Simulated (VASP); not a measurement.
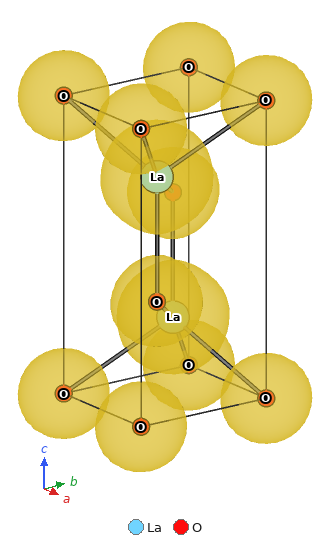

Figure 1: La2O3. Isosurface of the valence pseudo-density at 0.8 e/Å³ (yellow), seen slightly off an axis. Sticks mark near contacts.

Space group P-3m1; a generated structure, not necessarily the stable one; computed pressure about −46 GPa in this cell.

Method: Kohn-Sham DFT of a periodic cell, PBE, VASP PAW PBE potentials, recommended (VASP).

Core electrons are frozen (PAW), and the valence fields are smoothed inside the atomic spheres.

> How is the density connected at this value?

At this value the density breaks into separate islands; it holds about 65 % of the electrons treated as valence. It bridges none of the near contacts. It is pinched off along the sampled La–O (2.21 Å), La–O (2.27 Å) and La–O (2.46 Å) contacts. On the grid the lowest density along these lines, outside the cores, is 0.6 e/Å³ (La–O, 2.21 Å), 0.52 e/Å³ (La–O, 2.27 Å) and 0.36 e/Å³ (La–O, 2.46 Å).

> Does the calculation give a band gap?

It is gapped, with a Kohn–Sham gap of 4.0 eV on the k-point mesh, an upper bound to the gap of this method.

The VASP run behind this (5 atoms in its input) needed 20 s of wall time on 2 MPI ranks of Intel Xeon Platinum 8375C (Ice Lake). Command: `mpirun -np 2 vasp_std > vasp.out`. The host was shared, so the time is rough.

Refining the calculation:

A setting needs another look in the VASP run above. ENCUT = 230 eV lies below the default cutoff (ENMAX) of the O potential. An incomplete basis shows most in the stress, where it acts as a false pressure (Pulay stress), and so also in a relaxed cell. The usual choice for stresses is about 1.3 times the largest ENMAX.

So the calculation was run again with this line in the INCAR, all else as before:

```
ENCUT = 520
```

|  | first run | second run |
| --- | --- | --- |
| pressure (GPa) | -46.44 | 55.63 |
| gap on the k mesh (eV) | 3.99 | 3.90 |
| largest force on an atom (eV/Å) | 0.197 | 0.055 |

With the change the pressure rises by 102.07 GPa and the largest force falls by 0.142 eV/Å. As far as this setting goes, the second run's values are the better ones. The other settings and the input cell are as before, and weren't tested.

Both runs used VASP 6.6.1, the later one in a build with local bug fixes that don't change this comparison. The second took 58 s on one core of an Intel Xeon 6975P-C, on a shared host.
